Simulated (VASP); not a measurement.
**Geometry relaxation, with input and output: GaAs (part 2 of 2)**

Continued. System: GaAs (F-43m, 2 atoms in the cell). Method: Kohn-Sham DFT of a periodic cell, PBE, VASP PAW PBE potentials, recommended, no spin polarisation (VASP 6.6.1); cutoff 250 eV, 10×10×10 k-mesh, Gaussian smearing of 0.02 eV. The structure derives from an entry of the Crystallography Open Database.

Geometry of the input (Å; fractional positions):
```
0.0000  2.8268  2.8268
2.8268  0.0000  2.8268
2.8268  2.8268  0.0000
Ga 0.0000  0.0000  0.0000
As 0.2500  0.2500  0.2500
```

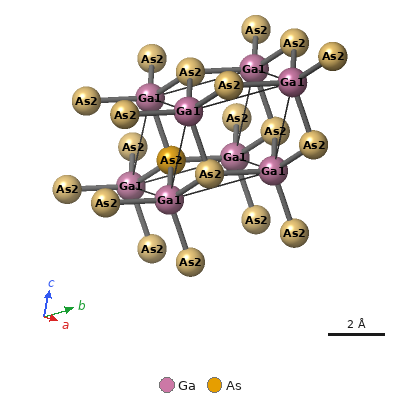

Fig. 1: The geometry at step 1, counting from 0 (ball-and-stick view of the cell of the calculation, seen slightly off an axis; neighbours outside the cell are drawn fainter; atoms are numbered from 1 in the order of the input).

Parts of OUTCAR, continued
```
  energy-cutoff  :      250.00
  volume of cell :       45.18
 maximum number of plane-waves:       414
 NGX is ok and might be reduce to    24
   NGX = 11   NGY = 11   NGZ = 11

--------------------------------------- Ionic step        1  -------------------------------------------

 number of electron      18.0000029 magnetization

 Free energy of the ion-electron system (eV)
  ---------------------------------------------------
  ext. energy  EPLUGINS =         0.00000000
  ---------------------------------------------------
  free energy    TOTEN  =        -8.23129527 eV

  energy without entropy =       -8.23129527  energy(sigma->0) =       -8.23129527

------------------------ aborting loop because EDIFF is reached ----------------------------------------

  FORCE on cell =-STRESS in cart. coord.  units (eV):
  Direction    XX          YY          ZZ          XY          YZ          ZX
  --------------------------------------------------------------------------------------
  -------------------------------------------------------------------------------------
  Total        0.0545733      0.0545733      0.0545733      0.0000000      0.0000000      0.0000000
  in kB        1.9353199      1.9353199      1.9353199      0.0000000      0.0000000      0.0000000
  external PRESSURE =       1.9353199 kB  Pullay stress =       0.0000000 kB

 VOLUME and BASIS-vectors are now :
 -----------------------------------------------------------------------------
  energy-cutoff  :      250.00
  volume of cell :       45.18
      direct lattice vectors                 reciprocal lattice vectors
     0.000000000  2.826850000  2.826850000    -0.176875321  0.176875321  0.176875321
     2.826850000  0.000000000  2.826850000     0.176875321 -0.176875321  0.176875321
     2.826850000  2.826850000  0.000000000     0.176875321  0.176875321 -0.176875321

 POSITION                                       TOTAL-FORCE (eV/Angst)
 -----------------------------------------------------------------------------------
      0.00000      0.00000      0.00000         0.000000      0.000000      0.000000
      1.41342      1.41342      1.41342        -0.000000     -0.000000     -0.000000
 -----------------------------------------------------------------------------------
    total drift:                                0.000007      0.000007      0.000006

  FREE ENERGIE OF THE ION-ELECTRON SYSTEM (eV)
  ---------------------------------------------------
  free  energy   TOTEN  =        -8.2312952702 eV

  energy  without entropy=       -8.2312952702  energy(sigma->0) =       -8.23129527

--------------------------------------- Ionic step        2  -------------------------------------------

 number of electron      18.0000028 magnetization

------------------------ aborting loop because EDIFF is reached ----------------------------------------

  FORCE on cell =-STRESS in cart. coord.  units (eV):
  Direction    XX          YY          ZZ          XY          YZ          ZX
  --------------------------------------------------------------------------------------
  -------------------------------------------------------------------------------------
  Total       -0.0609736     -0.0609736     -0.0609736      0.0000000     -0.0000000     -0.0000000
  in kB       -2.1537735     -2.1537735     -2.1537735      0.0000000     -0.0000000     -0.0000000
  external PRESSURE =      -2.1537735 kB  Pullay stress =       0.0000000 kB

 VOLUME and BASIS-vectors are now :
 -----------------------------------------------------------------------------
  energy-cutoff  :      250.00
  volume of cell :       45.36
      direct lattice vectors                 reciprocal lattice vectors
     0.000000000  2.830571212  2.830571212    -0.176642791  0.176642791  0.176642791
     2.830571212  0.000000000  2.830571212     0.176642791 -0.176642791  0.176642791
     2.830571212  2.830571212  0.000000000     0.176642791  0.176642791 -0.176642791

 POSITION                                       TOTAL-FORCE (eV/Angst)
 -----------------------------------------------------------------------------------
      0.00000      0.00000      0.00000        -0.000000     -0.000000     -0.000000
      1.41529      1.41529      1.41529         0.000000      0.000000      0.000000
 -----------------------------------------------------------------------------------
    total drift:                                0.000007      0.000007      0.000006

  FREE ENERGIE OF THE ION-ELECTRON SYSTEM (eV)
  ---------------------------------------------------
  free  energy   TOTEN  =        -8.2312699656 eV

  energy  without entropy=       -8.2312699656  energy(sigma->0) =       -8.23126997

--------------------------------------- Ionic step        3  -------------------------------------------

 number of electron      18.0000028 magnetization

 Free energy of the ion-electron system (eV)
  ---------------------------------------------------
  ext. energy  EPLUGINS =         0.00000000
  ---------------------------------------------------
  free energy    TOTEN  =        -8.23133883 eV

  energy without entropy =       -8.23133883  energy(sigma->0) =       -8.23133883

 E-fermi :   3.9977     XC(G=0):  -9.5796

 val. band max:        3.9127979615   @ k =   0.0000   0.0000   0.0000
 cond. band min:       4.4193494880   @ k =   0.0000   0.0000   0.0000
 fundamental gap:      0.5065515265
 Fermi energy:         3.9977257042

 k-point     1 :       0.0000    0.0000    0.0000
  band No.  band energies     occupation
      1     -10.9525      2.00000
      2     -10.9525      2.00000
      3     -10.9525      2.00000
      4     -10.8780      2.00000
      5     -10.8780      2.00000
      6      -8.7988      2.00000
      7       3.9128      2.00000
      8       3.9128      2.00000
      9       3.9128      2.00000
     10       4.4193      0.00000
     11       7.6449      0.00000
     12       7.6449      0.00000
     13       7.6449      0.00000

 k-point     2 :       0.1000    0.0000    0.0000
  band No.  band energies     occupation
      1     -10.9568      2.00000
      2     -10.9482      2.00000
      3     -10.9482      2.00000
      4     -10.8761      2.00000
      5     -10.8761      2.00000
      6      -8.6819      2.00000
      7       2.4003      2.00000
      8       3.7547      2.00000
      9       3.7547      2.00000
     10       5.3833      0.00000
     11       7.8799      0.00000
     12       7.8799      0.00000
     13       7.8979      0.00000

 k-point     3 :       0.2000    0.0000    0.0000
  band No.  band energies     occupation
      1     -10.9807      2.00000
      2     -10.9443      2.00000
      3     -10.9443      2.00000
      4     -10.8734      2.00000
      5     -10.8734      2.00000
      6      -8.3460      2.00000
      7       0.6178      2.00000
      8       3.4132      2.00000
      9       3.4132      2.00000
     10       5.4907      0.00000
     11       8.3392      0.00000
     12       8.3392      0.00000
     13       9.0686      0.00000

 k-point     4 :       0.3000    0.0000    0.0000
  band No.  band energies     occupation
      1     -11.0063      2.00000
      2     -10.9370      2.00000
      3     -10.9370      2.00000
      4     -10.8730      2.00000
      5     -10.8730      2.00000
      6      -7.8429      2.00000
      7      -0.9935      2.00000
      8       3.0797      2.00000
      9       3.0797      2.00000
     10       5.2123      0.00000
     11       8.5934      0.00000
     12       8.5934      0.00000
     13      10.6719      0.00000

 k-point     5 :       0.4000    0.0000    0.0000
  band No.  band energies     occupation
      1     -11.0239      2.00000
      2     -10.9338      2.00000
      3     -10.9338      2.00000
      4     -10.8745      2.00000
      5     -10.8745      2.00000
      6      -7.3062      2.00000
      7      -2.2185      2.00000
      8       2.8538      2.00000
      9       2.8538      2.00000
     10       4.9874      0.00000
     11       8.5857      0.00000
     12       8.5857      0.00000
     13      11.6460      0.00000

 [... the levels of 18 k-points are left out ...]

 k-point    24 :       0.4000    0.3000    0.0000
  band No.  band energies     occupation
      1     -11.0398      2.00000
      2     -10.9199      2.00000
      3     -10.9195      2.00000
      4     -10.8931      2.00000
      5     -10.8664      2.00000
      6      -7.0708      2.00000
      7      -1.7479      2.00000
      8       1.3342      2.00000
      9       1.6712      2.00000
     10       5.7614      0.00000
     11       6.7729      0.00000
     12      11.2049      0.00000
     13      11.8389      0.00000

 [... further k-points ...]

------------------------ aborting loop because EDIFF is reached ----------------------------------------

  FORCE on cell =-STRESS in cart. coord.  units (eV):
  Direction    XX          YY          ZZ          XY          YZ          ZX
  --------------------------------------------------------------------------------------
  -------------------------------------------------------------------------------------
  Total       -0.0006346     -0.0006346     -0.0006346      0.0000000      0.0000000      0.0000000
  in kB       -0.0224666     -0.0224666     -0.0224666      0.0000000      0.0000000      0.0000000
  external PRESSURE =      -0.0224666 kB  Pullay stress =       0.0000000 kB

 VOLUME and BASIS-vectors are now :
 -----------------------------------------------------------------------------
  energy-cutoff  :      250.00
  volume of cell :       45.26
      direct lattice vectors                 reciprocal lattice vectors
     0.000000000  2.828455510  2.828455510    -0.176774921  0.176774921  0.176774921
     2.828455510  0.000000000  2.828455510     0.176774921 -0.176774921  0.176774921
     2.828455510  2.828455510  0.000000000     0.176774921  0.176774921 -0.176774921

 POSITION                                       TOTAL-FORCE (eV/Angst)
 -----------------------------------------------------------------------------------
      0.00000      0.00000      0.00000        -0.000000     -0.000000     -0.000000
      1.41423      1.41423      1.41423         0.000000      0.000000      0.000000
 -----------------------------------------------------------------------------------
    total drift:                                0.000007      0.000007      0.000006

  FREE ENERGIE OF THE ION-ELECTRON SYSTEM (eV)
  ---------------------------------------------------
  free  energy   TOTEN  =        -8.2313388349 eV

  energy  without entropy=       -8.2313388349  energy(sigma->0) =       -8.23133883

 reached required accuracy - stopping structural energy minimisation
```

CONTCAR
```
GaAs
   1.00000000000000
     0.0000000000000000    2.8284555104378781    2.8284555104378781
     2.8284555104378781    0.0000000000000000    2.8284555104378781
     2.8284555104378781    2.8284555104378781    0.0000000000000000
  Ga              As
     1     1
Direct
     0.0000000000000000    0.0000000000000000    0.0000000000000000
     0.2500000000000000    0.2500000000000000    0.2500000000000000

  0.00000000E+00  0.00000000E+00  0.00000000E+00
  0.00000000E+00  0.00000000E+00  0.00000000E+00
```

Trajectory as extended XYZ (Å, eV, eV/Å), 3 frames, from step=0 to step=2
```
2
Lattice="0.0000 2.8268 2.8268 2.8268 0.0000 2.8268 2.8268 2.8268 0.0000" Properties=species:S:1:pos:R:3:forces:R:3 step=0 energy=-8.23130
Ga    0.0000    0.0000    0.0000    0.0000   0.0000   0.0000
As    1.4134    1.4134    1.4134    0.0000   0.0000   0.0000
2
Lattice="0.0000 2.8306 2.8306 2.8306 0.0000 2.8306 2.8306 2.8306 0.0000" Properties=species:S:1:pos:R:3:forces:R:3 step=1 energy=-8.23127
Ga    0.0000    0.0000    0.0000    0.0000   0.0000   0.0000
As    1.4153    1.4153    1.4153    0.0000   0.0000   0.0000
2
Lattice="0.0000 2.8285 2.8285 2.8285 0.0000 2.8285 2.8285 2.8285 0.0000" Properties=species:S:1:pos:R:3:forces:R:3 step=2 energy=-8.23134
Ga    0.0000    0.0000    0.0000    0.0000   0.0000   0.0000
As    1.4142    1.4142    1.4142    0.0000   0.0000   0.0000
```

Results in brief

```json
{"quantity": "outcome", "value": "converged"}
{"quantity": "space group (tolerance 0.01 Å)", "value": "F-43m (216)"}
{"quantity": "electrons treated", "value": "18"}
{"quantity": "free energy", "value": "−8.2313 eV"}
{"quantity": "gap on the k-point mesh", "value": "0.51 eV"}
{"quantity": "pressure", "value": "0.00 GPa"}
{"quantity": "final volume", "value": "45.26 Å³"}
{"quantity": "largest force (length of the vector) at the end", "value": "under 0.001 eV/Å"}
{"quantity": "final cell", "value": "a = 4.000 Å, b = 4.000 Å, c = 4.000 Å, α = 60.00°, β = 60.00°, γ = 60.00°"}
{"quantity": "hardware", "value": "1 thread of Intel Xeon (Granite Rapids), 96 GiB of memory available, shared host"}
{"quantity": "wall time", "value": "14 s"}
{"quantity": "peak memory", "value": "0.14 GiB"}
```

Refining the calculation:

There is a fault in the input of the VASP run above. ENCUT = 250 eV lies below the default cutoff (ENMAX) of the Ga_d potential. An incomplete basis shows most in the stress, where it acts as a false pressure (Pulay stress), and so also in a relaxed cell. The usual choice for stresses is about 1.3 times the largest ENMAX.

The run was repeated with this line in the INCAR, and nothing else changed:

```
ENCUT = 380
```

|  | first run | second run |
| --- | --- | --- |
| relaxed volume per atom (Å³) | 22.63 | 23.69 |
| relaxed length of the first cell vector (Å) | 4.000 | 4.062 |
| gap on the k mesh (eV) | 0.51 | 0.17 |

With the change the relaxed volume per atom grows by 1.06 Å³ (4.7 %) and the gap falls by 0.34 eV. As far as this setting goes, the second run's values are the better ones. The other settings and the input cell are as before, and weren't tested.

Both runs used VASP 6.6.1, the later one in a build with local bug fixes that don't change this comparison. The second took 37 s on one core of an Intel Xeon 6975P-C, on a shared host.

The calculation was launched with:

```sh
cat potpaw_PBE.64/Ga_d/POTCAR potpaw_PBE.64/As/POTCAR > POTCAR
mpirun -np 1 vasp_std > vasp.out
```
